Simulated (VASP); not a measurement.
# Geometry relaxation of C (part 4 of 4)

Continued. System: C (R-3m, 4 atoms in the cell). Method: Kohn-Sham DFT of a periodic cell, LDA, VASP PAW LDA potentials, recommended, no spin polarisation (VASP 6.6.1); cutoff 350 eV, 9×9×9 k-mesh, Gaussian smearing of 0.02 eV. The structure derives from a Materials Project entry.

Geometry of the input (Å; fractional positions):
```
1.2212  0.7051  6.6579
-1.2212  0.7051  6.6579
-0.0000  -1.4102  6.6579
C  0.9185  0.9185  0.9185
C  0.2518  0.2518  0.2518
C  0.7482  0.7482  0.7482
C  0.0815  0.0815  0.0815
```

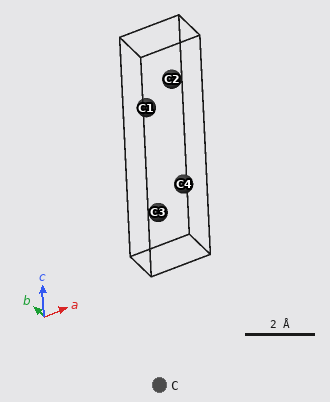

**Figure 1.** The geometry at step 26, counting from 0 (ball-and-stick view of the reduced cell, seen slightly off an axis; atoms are numbered from 1 in the order of the input).

Trajectory as extended XYZ, continued
```
4
Lattice="1.2191 0.7038 6.2569 -1.2191 0.7038 6.2569 0.0000 -1.4077 6.2569" Properties=species:S:1:pos:R:3:forces:R:3 step=23 energy=-40.57429
C     0.0000    0.0000   17.2422    0.0000   0.0000   0.0020
C     0.0000    0.0000    4.7270    0.0000   0.0000   0.0003
C     0.0000    0.0000   14.0437    0.0000   0.0000  -0.0003
C     0.0000    0.0000    1.5286    0.0000   0.0000  -0.0020
4
Lattice="1.2191 0.7038 6.2569 -1.2191 0.7038 6.2569 0.0000 -1.4077 6.2569" Properties=species:S:1:pos:R:3:forces:R:3 step=24 energy=-40.57429
C     0.0000    0.0000   17.2422    0.0000   0.0000   0.0019
C     0.0000    0.0000    4.7270    0.0000   0.0000   0.0007
C     0.0000    0.0000   14.0437    0.0000   0.0000  -0.0007
C     0.0000    0.0000    1.5285    0.0000   0.0000  -0.0019
4
Lattice="1.2191 0.7038 6.2569 -1.2191 0.7038 6.2569 0.0000 -1.4077 6.2569" Properties=species:S:1:pos:R:3:forces:R:3 step=25 energy=-40.57429
C     0.0000    0.0000   17.2424    0.0000   0.0000   0.0008
C     0.0000    0.0000    4.7272    0.0000   0.0000   0.0012
C     0.0000    0.0000   14.0434    0.0000   0.0000  -0.0012
C     0.0000    0.0000    1.5282    0.0000   0.0000  -0.0008
4
Lattice="1.2191 0.7039 6.2568 -1.2191 0.7039 6.2568 0.0000 -1.4077 6.2568" Properties=species:S:1:pos:R:3:forces:R:3 step=26 energy=-40.57429
C     0.0000    0.0000   17.2427    0.0000   0.0000  -0.0015
C     0.0000    0.0000    4.7276    0.0000   0.0000   0.0018
C     0.0000    0.0000   14.0429    0.0000   0.0000  -0.0018
C     0.0000    0.0000    1.5277    0.0000   0.0000   0.0015
4
Lattice="1.2191 0.7039 6.2570 -1.2191 0.7039 6.2570 0.0000 -1.4077 6.2570" Properties=species:S:1:pos:R:3:forces:R:3 step=27 energy=-40.57430
C     0.0000    0.0000   17.2431    0.0000   0.0000  -0.0011
C     0.0000    0.0000    4.7277    0.0000   0.0000   0.0011
C     0.0000    0.0000   14.0432    0.0000   0.0000  -0.0011
C     0.0000    0.0000    1.5278    0.0000   0.0000   0.0011
4
Lattice="1.2192 0.7039 6.2574 -1.2192 0.7039 6.2574 0.0000 -1.4078 6.2574" Properties=species:S:1:pos:R:3:forces:R:3 step=28 energy=-40.57430
C     0.0000    0.0000   17.2443    0.0000   0.0000   0.0008
C     0.0000    0.0000    4.7280    0.0000   0.0000  -0.0006
C     0.0000    0.0000   14.0442    0.0000   0.0000   0.0006
C     0.0000    0.0000    1.5280    0.0000   0.0000  -0.0008
```

Results in brief

```csv
quantity,value
outcome,converged
space group (tolerance 0.01 Å),R-3m (166)
electrons treated,16
free energy,−40.5743 eV
Fermi energy,5.254 eV
gap on the k-point mesh,0.48 eV
pressure,−0.01 GPa
final volume,32.22 Å³
largest force (length of the vector) at the end,0.001 eV/Å
final cell,"a = 6.414 Å, b = 6.414 Å, c = 6.414 Å, α = 21.92°, β = 21.92°, γ = 21.92°"
wall time,8.2 min
peak memory,0.19 GiB
```

Remarks

The volume changed by more than 5 % on the plane waves of the start, so the result carries a basis error; a second relaxation from the end is advised.

Hardware used: one MPI rank of Intel Xeon 6975P-C (Granite Rapids). The host was shared with other jobs.

Follow-up:

There is a fault in the input of the VASP run above. ENCUT = 350 eV lies below the default cutoff (ENMAX) of the C potential. An incomplete basis shows most in the stress, where it acts as a false pressure (Pulay stress), and so also in a relaxed cell. The usual choice for stresses is about 1.3 times the largest ENMAX.

The run was repeated with this line in the INCAR, and nothing else changed:

```
ENCUT = 520
```

|  | first run | second run |
| --- | --- | --- |
| relaxed volume per atom (Å³) | 8.05 | 8.77 |
| relaxed length of the first cell vector (Å) | 6.414 | 6.907 |
| gap on the k mesh (eV) | 0.48 | 0.31 |

With the change the relaxed volume per atom grows by 0.72 Å³ (8.9 %) and the gap falls by 0.17 eV. As far as this setting goes, the second run's values are the better ones. The other settings and the input cell are as before, and weren't tested.

Both runs used VASP 6.6.1, the later one in a build with local bug fixes that don't change this comparison. The second took 19 min on one core of an Intel Xeon 6975P-C, on a shared host.

The run was launched with:

```sh
cat potpaw_LDA.64/C/POTCAR > POTCAR
mpirun -np 1 vasp_std > vasp.out
```
